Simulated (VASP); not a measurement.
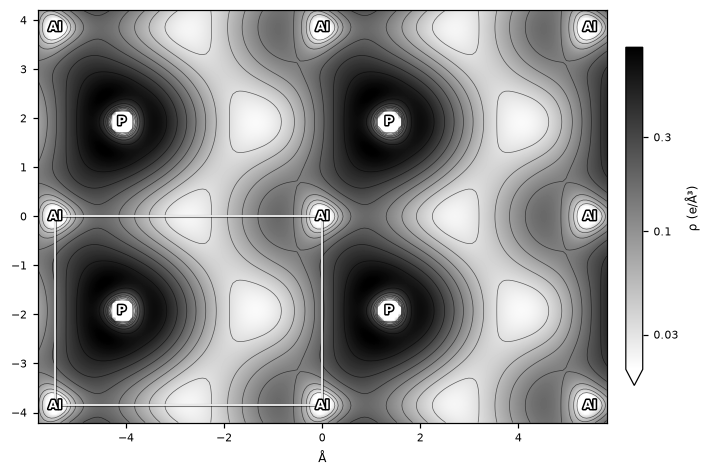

The picture shows: AlP (slab). Valence charge density (pseudo) on the (001) plane of the calculation cell.

Not relaxed (largest force component 1.9 eV/Å).

Computed with VASP 6.6.1, Kohn-Sham DFT of a periodic cell, PBEsol, VASP PAW PBE potentials, recommended.

The calculation's input:

```
ALGO = Fast
DIPOL = 0.5 0.5 0.500
EDIFF = 1E-7
ENCUT = 520
GGA = PS
IDIPOL = 3
ISIF = 2
ISMEAR = 0
KPAR = 8
LASPH = True
LCHARG = True
LDIPOL = True
LREAL = False
LVACPOTAV = True
LVHAR = True
LWAVE = False
NELM = 80
PREC = Accurate
SIGMA = 0.05
```

Run with:

```sh
cat potpaw_PBE.64/Al/POTCAR potpaw_PBE.64/P/POTCAR > POTCAR
mpirun -np 8 vasp_std > vasp.out
```

What does the map show?

The plane passes through Al and P nuclei.
Al–P (2.36 Å): ρ at the midpoint is about 0.52 e/Å³.
Between the atoms the lowest density in this plane is 0.02 e/Å³.

Does the calculation make it a metal, or give it a gap?

It is gapped, with a Kohn–Sham gap of 1.0 eV on the k-point mesh (the band edges may lie off the mesh, which would make the gap smaller).

Time and hardware: the VASP run behind this took 73 s of wall time on 8 MPI ranks of Intel Xeon Platinum 8488C (Sapphire Rapids). The host was shared, so the time is rough.

A second look at the settings:

There is a warning in the output of the VASP run above:

```
The minimum charge density times volume of the cell along the axis
of the dipole correction is larger 1E-1, which could mean that your
workfunction is not accurate as there is no field free region in
your cell. Please consider either increasing the size of your cell
along the dipole correction (vacuum dimension) or perhaps
increasing the precision of your calculation.
```

The vacuum is too thin. The density hasn't died away where the dipole correction puts its step in the potential, so the correction isn't reliable.

The run was repeated with 8 Å more vacuum around the slab, and nothing else changed.

The warning no longer appears.

|  | first run | second run |
| --- | --- | --- |
| gap on the k mesh (eV) | 1.05 | 1.04 |
| energy per atom, σ → 0 (eV) | -5.2520 | -5.2478 |
| largest force on an atom (eV/Å) | 1.877 | 1.969 |

With the change the largest force rises by 0.092 eV/Å and the energy per atom rises by 0.0042 eV. As far as this setting goes, the second run's values are the better ones. The other settings are as before, and weren't tested. A separate warning, that VASP found no points to average the vacuum level over, does appear in the second run's output, so the level should be checked against the potential.

Both runs used VASP 6.6.1, the later one in a build with local bug fixes that don't change this comparison. The second took 10 min on one core of an Intel Xeon Platinum 8375C, on a shared host.
